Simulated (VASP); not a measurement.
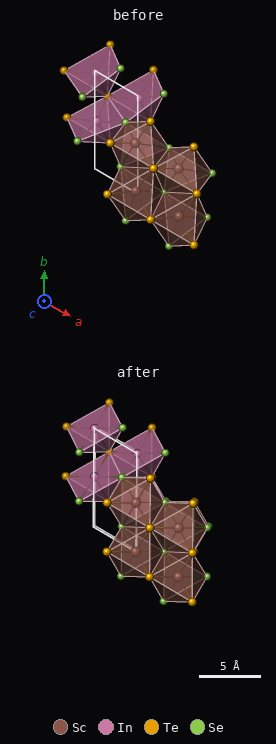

The structure of crystalline ScInTeSe (a generated structure, set up in P1) before (top) and after (bottom) a relaxation, at one scale.

Style: polyhedral. Shown: the cell of the calculation, repeated 2 × 1 × 1 with one cell outlined, along the c axis.

The run lets cell and atoms move.

Computed with VASP, Kohn-Sham DFT of a periodic cell, PBE, VASP PAW PBE potentials, recommended.

Input
```
PREC = Normal
ENCUT = 520
EDIFF = 1E-5
ISMEAR = 0
SIGMA = 0.15
LREAL = Auto
LASPH = T
NELM = 80
ALGO = Fast
ISIF = 3
LWAVE = F
LCHARG = F
GGA = PE
IBRION = 2
NSW = 110
EDIFFG = -0.03
ISYM = 0
KPAR = 4
```

Run as
```bash
cat potpaw_PBE.64/Sc_sv/POTCAR potpaw_PBE.64/In_d/POTCAR potpaw_PBE.64/Te/POTCAR potpaw_PBE.64/Se/POTCAR > POTCAR
mpirun -np 4 vasp_std > vasp.out
```

**What changed between the two?**

A Se atom moves most relative to the cell: 0.32 Å roughly along [−3 1 0]. By element the largest moves are Se 0.32 Å, Sc 0.31 Å, Te 0.27 Å, In 0.23 Å. The volume changes by +0.8 %, with a 4.149 → 4.094 Å (−1.3 %), b 8.125 → 8.162 Å (+0.4 %), c 8.036 → 8.128 Å (+1.2 %), α 88.1° → 89.7°, β 90.0° → 90.6°, γ 120.4° → 119.9°. Near-neighbour distances that change, for instance: Sc–Se 2.276 → 2.709 Å, Sc–Se 3.105 → 2.724 Å, Sc–Te 3.310 → 2.999 Å, Sc–Te 3.281 → 2.983 Å. Bond angles that change, for instance: Te–Sc–Se 155.2° → 169.2°, Te–Sc–Se 74.4° → 86.6°, Te–Sc–Se 159.4° → 171.5°. The space group stays P1 (No. 1). The energy falls by 1.198 eV per cell of the calculation in 53 geometry steps. The largest force component goes from 2.9 to 0.025 eV/Å. The pressure goes from 1.79 to −0.04 GPa.

Limits of the set-up: layers or molecules are held without a dispersion correction, so any spacing between them is unreliable.

Timing: the PBE cell relaxation behind this (8 atoms in its input) needed 50 min on 4 MPI ranks of Intel Xeon Platinum 8559C (Emerald Rapids). The host was shared with other jobs.

A closer look at the VASP input:

The output of the VASP run above holds a warning:

```
You have a (more or less) 'small supercell' and for smaller cells
it is recommended to use the reciprocal-space projection scheme!
The real-space optimization is not efficient for small cells and it
is also less accurate ...
Therefore, set LREAL=.FALSE. in the INCAR file.
```

LREAL = Auto evaluates the projectors on a real-space grid. That approximation is meant to save time in large cells, and LREAL = .FALSE. avoids its error.

So the calculation was run again with this line in the INCAR, all else as before:

```
LREAL = .FALSE.
```

The warning no longer appears.

|  | first run | second run |
| --- | --- | --- |
| relaxed length of the first cell vector (Å) | 4.094 | 4.092 |
| relaxed length of the second cell vector (Å) | 8.162 | 8.167 |
| relaxed length of the third cell vector (Å) | 8.128 | 8.133 |

Here the values hardly move, which could only be known by checking.

Both runs used VASP 6.6.1, the later one in a build with local bug fixes. The second took 129 min on one core of an Intel Xeon 6975P-C, on a shared host.
